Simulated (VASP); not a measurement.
## NiO: geometry relaxation (part 4 of 4)

Continued. System: NiO (Fm-3m, 4 atoms in the cell). Method: Kohn-Sham DFT of a periodic cell, LDA, VASP PAW LDA potentials, recommended, spin-polarised (VASP 6.6.1); cutoff 350 eV, 6×6×6 k-mesh, Gaussian smearing of 0.02 eV, collinear spins. The structure derives from an entry of the Crystallography Open Database.

Geometry of the input (Å; fractional positions):
```
0.0000  2.0859  2.0859
2.0859  0.0000  2.0859
4.1718  2.0859  -2.0859
Ni 0.0000  0.0000  0.0000
Ni 0.5000  0.0000  0.5000
O  0.7500  0.5000  0.2500
O  1.2500  0.5000  0.7500
```

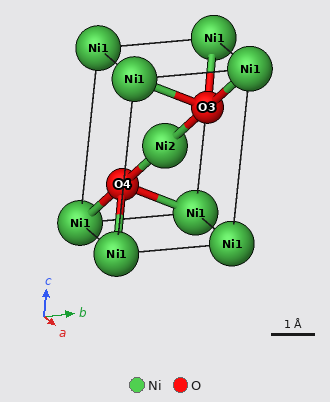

The geometry at step 5, counting from 0 (ball-and-stick view of the reduced cell, seen at an oblique angle; atoms are numbered from 1 in the order of the input).

Parts of OUTCAR, continued:
```
 k-point     2 :       0.1667    0.0000   -0.0000
  band No.  band energies     occupation
      1     -11.4843      1.00000
      2      -9.9296      1.00000
      3       0.6216      1.00000
      4       2.8356      1.00000
      5       3.1347      1.00000
      6       3.8769      1.00000
      7       5.0294      1.00000
      8       5.0879      1.00000
      9       6.9788      1.00000
     10       7.3942      1.00000
     11       7.5932      1.00000
     12       7.8073      1.00000
     13       8.1132      1.00000
     14       8.4295      1.00000
     15       8.5948      1.00000
     16       8.7362      1.00000
     17      10.1306      0.00000
     18      10.8095      0.00000
     19      13.4840      0.00000
     20      16.8810      0.00000

 k-point     3 :       0.3333    0.0000    0.0000
  band No.  band energies     occupation
      1     -10.6692      1.00000
      2      -9.8556      1.00000
      3       1.6124      1.00000
      4       1.8271      1.00000
      5       2.2286      1.00000
      6       3.3195      1.00000
      7       3.8092      1.00000
      8       4.1743      1.00000
      9       6.9407      1.00000
     10       7.7216      1.00000
     11       7.8434      1.00000
     12       8.1291      1.00000
     13       8.2875      1.00000
     14       8.6233      1.00000
     15       8.8325      1.00000
     16       8.9279      1.00000
     17      10.1070      0.00000
     18      10.3252      0.00000
     19      16.0678      0.00000
     20      18.9834      0.00000

 k-point     4 :       0.5000    0.0000    0.0000
  band No.  band energies     occupation
      1     -10.0101      1.00000
      2      -9.9985      1.00000
      3       1.2168      1.00000
      4       1.2818      1.00000
      5       2.7766      1.00000
      6       2.9749      1.00000
      7       3.4606      1.00000
      8       3.7737      1.00000
      9       6.9789      1.00000
     10       7.6530      1.00000
     11       7.8542      1.00000
     12       8.1732      1.00000
     13       8.6910      1.00000
     14       8.8979      1.00000
     15       8.9727      1.00000
     16       8.9784      1.00000
     17      10.0740      0.00000
     18      10.2118      0.00000
     19      17.7619      0.00000
     20      17.8427      0.00000

 k-point     5 :       0.0000    0.1667    0.0000
  band No.  band energies     occupation
      1     -11.4492      1.00000
      2      -9.9795      1.00000
      3       0.7128      1.00000
      4       2.8490      1.00000
      5       3.2870      1.00000
      6       3.9249      1.00000
      7       4.7193      1.00000
      8       4.7814      1.00000
      9       7.1966      1.00000
     10       7.2727      1.00000
     11       7.4665      1.00000
     12       7.9998      1.00000
     13       8.1823      1.00000
     14       8.5395      1.00000
     15       8.7611      1.00000
     16       8.7628      1.00000
     17      10.3638      0.00000
     18      10.4039      0.00000
     19      13.4589      0.00000
     20      16.8802      0.00000

 [... the levels of 18 k-points are left out ...]

 k-point    24 :       0.0000   -0.3333    0.1667
  band No.  band energies     occupation
      1     -10.3641      1.00000
      2     -10.1772      1.00000
      3       0.9652      1.00000
      4       1.4477      1.00000
      5       3.2784      1.00000
      6       3.4713      1.00000
      7       4.1501      1.00000
      8       4.3326      1.00000
      9       6.2754      1.00000
     10       7.6952      1.00000
     11       7.8156      1.00000
     12       7.9186      1.00000
     13       8.3591      1.00000
     14       8.7201      1.00000
     15       8.7412      1.00000
     16       8.9590      1.00000
     17      10.2437      0.00000
     18      10.8874      0.00000
     19      15.7512      0.00000
     20      17.0391      0.00000

 [... further k-points ...]

 spin component 2

 k-point     1 :       0.0000    0.0000    0.0000
  band No.  band energies     occupation
      1     -11.8369      1.00000
      2      -9.9700      1.00000
      3       0.1022      1.00000
      4       3.0401      1.00000
      5       3.0401      1.00000
      6       5.9543      1.00000
      7       5.9543      1.00000
      8       6.0321      1.00000
      9       6.9752      1.00000
     10       6.9752      1.00000
     11       7.0606      1.00000
     12       7.3033      1.00000
     13       7.3033      1.00000
     14       8.3000      1.00000
     15       8.3000      1.00000
     16       8.7372      1.00000
     17      11.0575      0.00000
     18      11.0575      0.00000
     19      11.9226      0.00000
     20      15.2427      0.00000

 k-point     2 :       0.1667    0.0000   -0.0000
  band No.  band energies     occupation
      1     -11.4843      1.00000
      2      -9.9296      1.00000
      3       0.6216      1.00000
      4       2.8356      1.00000
      5       3.1347      1.00000
      6       3.8769      1.00000
      7       5.0294      1.00000
      8       5.0879      1.00000
      9       6.9788      1.00000
     10       7.3942      1.00000
     11       7.5932      1.00000
     12       7.8073      1.00000
     13       8.1132      1.00000
     14       8.4295      1.00000
     15       8.5948      1.00000
     16       8.7362      1.00000
     17      10.1306      0.00000
     18      10.8095      0.00000
     19      13.4840      0.00000
     20      16.8810      0.00000

 k-point     3 :       0.3333    0.0000    0.0000
  band No.  band energies     occupation
      1     -10.6692      1.00000
      2      -9.8556      1.00000
      3       1.6124      1.00000
      4       1.8271      1.00000
      5       2.2286      1.00000
      6       3.3195      1.00000
      7       3.8092      1.00000
      8       4.1743      1.00000
      9       6.9407      1.00000
     10       7.7216      1.00000
     11       7.8434      1.00000
     12       8.1291      1.00000
     13       8.2875      1.00000
     14       8.6233      1.00000
     15       8.8325      1.00000
     16       8.9279      1.00000
     17      10.1070      0.00000
     18      10.3252      0.00000
     19      16.0678      0.00000
     20      18.9834      0.00000

 k-point     4 :       0.5000    0.0000    0.0000
  band No.  band energies     occupation
      1     -10.0101      1.00000
      2      -9.9985      1.00000
      3       1.2168      1.00000
      4       1.2818      1.00000
      5       2.7766      1.00000
      6       2.9749      1.00000
      7       3.4606      1.00000
      8       3.7737      1.00000
      9       6.9789      1.00000
     10       7.6530      1.00000
     11       7.8542      1.00000
     12       8.1732      1.00000
     13       8.6910      1.00000
     14       8.8979      1.00000
     15       8.9727      1.00000
     16       8.9784      1.00000
     17      10.0740      0.00000
     18      10.2118      0.00000
     19      17.7619      0.00000
     20      17.8427      0.00000

 k-point     5 :       0.0000    0.1667    0.0000
  band No.  band energies     occupation
      1     -11.4492      1.00000
      2      -9.9795      1.00000
      3       0.7128      1.00000
      4       2.8490      1.00000
      5       3.2870      1.00000
      6       3.9249      1.00000
      7       4.7193      1.00000
      8       4.7814      1.00000
      9       7.1966      1.00000
     10       7.2727      1.00000
     11       7.4665      1.00000
     12       7.9998      1.00000
     13       8.1823      1.00000
     14       8.5395      1.00000
     15       8.7611      1.00000
     16       8.7628      1.00000
     17      10.3638      0.00000
     18      10.4039      0.00000
     19      13.4589      0.00000
     20      16.8802      0.00000

 [... the levels of 18 k-points are left out ...]

 k-point    24 :       0.0000   -0.3333    0.1667
  band No.  band energies     occupation
      1     -10.3641      1.00000
      2     -10.1772      1.00000
      3       0.9652      1.00000
      4       1.4477      1.00000
      5       3.2784      1.00000
      6       3.4713      1.00000
      7       4.1501      1.00000
      8       4.3326      1.00000
      9       6.2754      1.00000
     10       7.6952      1.00000
     11       7.8156      1.00000
     12       7.9186      1.00000
     13       8.3591      1.00000
     14       8.7201      1.00000
     15       8.7412      1.00000
     16       8.9590      1.00000
     17      10.2437      0.00000
     18      10.8874      0.00000
     19      15.7512      0.00000
     20      17.0391      0.00000

 [... further k-points ...]

------------------------ aborting loop because EDIFF is reached ----------------------------------------

  FORCE on cell =-STRESS in cart. coord.  units (eV):
  Direction    XX          YY          ZZ          XY          YZ          ZX
  --------------------------------------------------------------------------------------
  -------------------------------------------------------------------------------------
  Total       -0.0037484     -0.0037484     -0.0037484     -0.0003131      0.0003131      0.0003131
  in kB       -0.1863515     -0.1863515     -0.1863515     -0.0155656      0.0155656      0.0155656
  external PRESSURE =      -0.1863515 kB  Pullay stress =       0.0000000 kB

 VOLUME and BASIS-vectors are now :
 -----------------------------------------------------------------------------
  energy-cutoff  :      350.00
  volume of cell :       32.23
      direct lattice vectors                 reciprocal lattice vectors
    -0.000000000  2.010609036  2.010609036    -0.123974863  0.373386873  0.123974863
     2.010609036 -0.000000000  2.010609036     0.247949726 -0.249412010  0.249412010
     3.997779395  1.987170359 -1.987170359     0.125437147  0.125437147 -0.125437147

 POSITION                                       TOTAL-FORCE (eV/Angst)
 -----------------------------------------------------------------------------------
      3.99778      1.98717     -1.98717        -0.000000     -0.000000     -0.000000
      4.00950      1.99889      2.02233        -0.000000      0.000000      0.000000
      2.00475      2.00475      2.01647        -0.000000     -0.000000      0.000000
      4.00364      1.99303      0.01758         0.000000      0.000000     -0.000000
 -----------------------------------------------------------------------------------
    total drift:                                0.000000      0.000000     -0.000000

  FREE ENERGIE OF THE ION-ELECTRON SYSTEM (eV)
  ---------------------------------------------------
  free  energy   TOTEN  =       -27.4450548952 eV

  energy  without entropy=      -27.4450548952  energy(sigma->0) =      -27.44505490

 reached required accuracy - stopping structural energy minimisation

 total charge

# of ion       s       p       d       tot
------------------------------------------
    1        0.378   0.511   8.410   9.299
    2        0.378   0.511   8.410   9.299
    3        1.588   3.454   0.000   5.043
    4        1.588   3.454   0.000   5.043
--------------------------------------------------
tot          3.932   7.931  16.821  28.684

 magnetization (x)

# of ion       s       p       d       tot
------------------------------------------
    1       -0.011  -0.014   1.051   1.026
    2        0.011   0.014  -1.051  -1.026
    3        0.000   0.000   0.000   0.000
    4        0.000   0.000   0.000   0.000
--------------------------------------------------
tot          0.000   0.000  -0.000  -0.000
```

CONTCAR:
```
NiO
   1.00000000000000
    -0.0000000000000000    2.0106090363118327    2.0106090363118327
     2.0106090363118327   -0.0000000000000000    2.0106090363118327
     3.9977793949795930    1.9871703586677598   -1.9871703586677598
  Ni              O
     2     2
Direct
     0.0000000000000000    0.0000000000000000    1.0000000000000000
     0.5000000000000000    1.0000000000000000    0.5000000000000000
     0.7500000000000000    0.5000000000000000    0.2500000000000000
     0.2500000000000000    0.5000000000000000    0.7500000000000000

  0.00000000E+00  0.00000000E+00  0.00000000E+00
  0.00000000E+00  0.00000000E+00  0.00000000E+00
  0.00000000E+00  0.00000000E+00  0.00000000E+00
  0.00000000E+00  0.00000000E+00  0.00000000E+00
```

Trajectory as extended XYZ (Å, eV, eV/Å), 10 frames, from step=0 to step=9:
```
4
Lattice="0.0000 2.0859 2.0859 2.0859 0.0000 2.0859 4.1718 2.0859 -2.0859" Properties=species:S:1:pos:R:3:forces:R:3 step=0 energy=-26.97366
Ni    0.0000    0.0000    0.0000    0.0000   0.0000   0.0000
Ni    2.0859    2.0859    0.0000    0.0000   0.0000   0.0000
O     2.0859    2.0859    2.0859    0.0000   0.0000   0.0000
O     4.1718    2.0859    0.0000    0.0000   0.0000   0.0000
4
Lattice="0.0000 1.8943 1.8943 1.8943 -0.0000 1.8943 3.7804 1.8861 -1.8861" Properties=species:S:1:pos:R:3:forces:R:3 step=1 energy=-26.27824
Ni    3.7804    1.8861   -1.8861    0.0000   0.0000   0.0000
Ni    1.8902    1.8902    0.0041    0.0000   0.0000   0.0000
O     1.8922    1.8922    1.8963    0.0000   0.0000   0.0000
O     3.7824    1.8881    0.0061    0.0000   0.0000   0.0000
4
Lattice="0.0000 2.0091 2.0091 2.0091 -0.0000 2.0091 4.0149 2.0058 -2.0058" Properties=species:S:1:pos:R:3:forces:R:3 step=2 energy=-27.44346
Ni    0.0000    0.0000    0.0000    0.0000   0.0000   0.0000
Ni    2.0074    2.0074    0.0016    0.0000   0.0000   0.0000
O     2.0083    2.0083    2.0099    0.0000   0.0000   0.0000
O     4.0157    2.0066    0.0025    0.0000   0.0000   0.0000
4
Lattice="0.0000 2.0062 2.0062 2.0062 -0.0000 2.0062 4.0090 2.0028 -2.0028" Properties=species:S:1:pos:R:3:forces:R:3 step=3 energy=-27.44441
Ni    4.0090    2.0028   -2.0028    0.0000   0.0000   0.0000
Ni    2.0045    2.0045    0.0017    0.0000   0.0000   0.0000
O     2.0053    2.0053    2.0070    0.0000   0.0000   0.0000
O     4.0098    2.0036    0.0026    0.0000   0.0000   0.0000
4
Lattice="0.0000 2.0046 2.0046 2.0046 -0.0000 2.0046 4.0057 2.0011 -2.0011" Properties=species:S:1:pos:R:3:forces:R:3 step=4 energy=-27.44435
Ni    0.0000    0.0000    0.0000    0.0000   0.0000   0.0000
Ni    2.0029    2.0029    0.0017    0.0000   0.0000   0.0000
O     2.0037    2.0037    2.0055    0.0000   0.0000   0.0000
O     4.0066    2.0020    0.0026    0.0000   0.0000   0.0000
4
Lattice="0.0000 2.0087 2.0087 2.0087 -0.0000 2.0087 4.0068 1.9981 -1.9981" Properties=species:S:1:pos:R:3:forces:R:3 step=5 energy=-27.44466
Ni    4.0068    1.9981   -1.9981    0.0000   0.0000   0.0000
Ni    4.0122    2.0034    2.0140    0.0000   0.0000   0.0000
O     2.0061    2.0061    2.0114    0.0000   0.0000   0.0000
O     4.0095    2.0008    0.0080    0.0000   0.0000   0.0000
4
Lattice="0.0000 2.0079 2.0079 2.0079 -0.0000 2.0079 4.0066 1.9987 -1.9987" Properties=species:S:1:pos:R:3:forces:R:3 step=6 energy=-27.44468
Ni    0.0000    0.0000    0.0000    0.0000   0.0000   0.0000
Ni    2.0033    2.0033    0.0046    0.0000   0.0000   0.0000
O     2.0056    2.0056    2.0101    0.0000   0.0000   0.0000
O     4.0089    2.0010    0.0068    0.0000   0.0000   0.0000
4
Lattice="-0.0000 2.0096 2.0096 2.0096 -0.0000 2.0096 4.0011 1.9915 -1.9915" Properties=species:S:1:pos:R:3:forces:R:3 step=7 energy=-27.44500
Ni    4.0011    1.9915   -1.9915    0.0000   0.0000   0.0000
Ni    4.0101    2.0005    2.0186    0.0000   0.0000   0.0000
O     2.0051    2.0051    2.0141    0.0000   0.0000   0.0000
O     4.0056    1.9960    0.0136    0.0000   0.0000   0.0000
4
Lattice="-0.0000 2.0106 2.0106 2.0106 -0.0000 2.0106 3.9980 1.9874 -1.9874" Properties=species:S:1:pos:R:3:forces:R:3 step=8 energy=-27.44505
Ni    0.0000    0.0000    0.0000    0.0000   0.0000   0.0000
Ni    1.9990    1.9990    0.0116    0.0000   0.0000   0.0000
O     2.0048    2.0048    2.0163    0.0000   0.0000   0.0000
O     4.0037    1.9932    0.0174    0.0000   0.0000   0.0000
4
Lattice="-0.0000 2.0106 2.0106 2.0106 -0.0000 2.0106 3.9978 1.9872 -1.9872" Properties=species:S:1:pos:R:3:forces:R:3 step=9 energy=-27.44505
Ni    3.9978    1.9872   -1.9872    0.0000   0.0000   0.0000
Ni    4.0095    1.9989    2.0223    0.0000   0.0000   0.0000
O     2.0047    2.0047    2.0165    0.0000   0.0000   0.0000
O     4.0036    1.9930    0.0176    0.0000   0.0000   0.0000
```

Results in brief:

```json
{"quantity": "outcome", "value": "converged"}
{"quantity": "space group (tolerance 0.01 Å)", "value": "Fm-3m (225) → R-3m (166)"}
{"quantity": "electrons treated", "value": "32"}
{"quantity": "free energy", "value": "−27.4451 eV"}
{"quantity": "Fermi energy", "value": "9.343 eV"}
{"quantity": "gap on the k-point mesh", "value": "0.44 eV"}
{"quantity": "net moment of the cell", "value": "0.00 μB"}
{"quantity": "pressure", "value": "−0.02 GPa"}
{"quantity": "final volume", "value": "32.23 Å³"}
{"quantity": "largest force (length of the vector) at the end", "value": "under 0.001 eV/Å"}
{"quantity": "final cell", "value": "a = 2.843 Å, b = 2.843 Å, c = 4.887 Å, α = 73.09°, β = 90.00°, γ = 60.00°"}
{"quantity": "hardware", "value": "1 thread of AMD EPYC (Zen 4), 64 GiB of memory available, shared host"}
{"quantity": "wall time", "value": "98 s"}
{"quantity": "peak memory", "value": "0.11 GiB"}
```

Notes:

Semilocal DFT without U tends to delocalise the d electrons of such compounds and to underestimate the gap. The volume changed by more than 5 % on the plane waves of the start, so the result carries a basis error; a second relaxation from the end is advised.

A closer look at the VASP input:

A setting needs another look in the VASP run above. ENCUT = 350 eV lies below the default cutoff (ENMAX) of the O potential. An incomplete basis shows most in the stress, where it acts as a false pressure (Pulay stress), and so also in a relaxed cell. The usual choice for stresses is about 1.3 times the largest ENMAX.

So the calculation was run again with this line in the INCAR, all else as before:

```
ENCUT = 520
```

|  | first run | second run |
| --- | --- | --- |
| relaxed volume per atom (Å³) | 8.06 | 8.36 |
| relaxed length of the first cell vector (Å) | 2.843 | 2.883 |
| relaxed length of the third cell vector (Å) | 4.887 | 4.936 |
| gap on the k mesh (eV) | 0.44 | 0.46 |

With the change the relaxed volume per atom grows by 0.30 Å³ (3.7 %). As far as this setting goes, the second run's values are the better ones. But the second run ends far from its input cell, whose plane waves it kept, so it should be relaxed again from there. The other settings and the input cell are as before, and weren't tested.

Both runs used VASP 6.6.1, the later one in a build with local bug fixes that don't change this comparison. The second took 112 s on one core of an Intel Xeon 6975P-C, on a shared host.

The run was launched with:

```sh
cat potpaw_LDA.64/Ni/POTCAR potpaw_LDA.64/O/POTCAR > POTCAR
mpirun -np 1 vasp_std > vasp.out
```
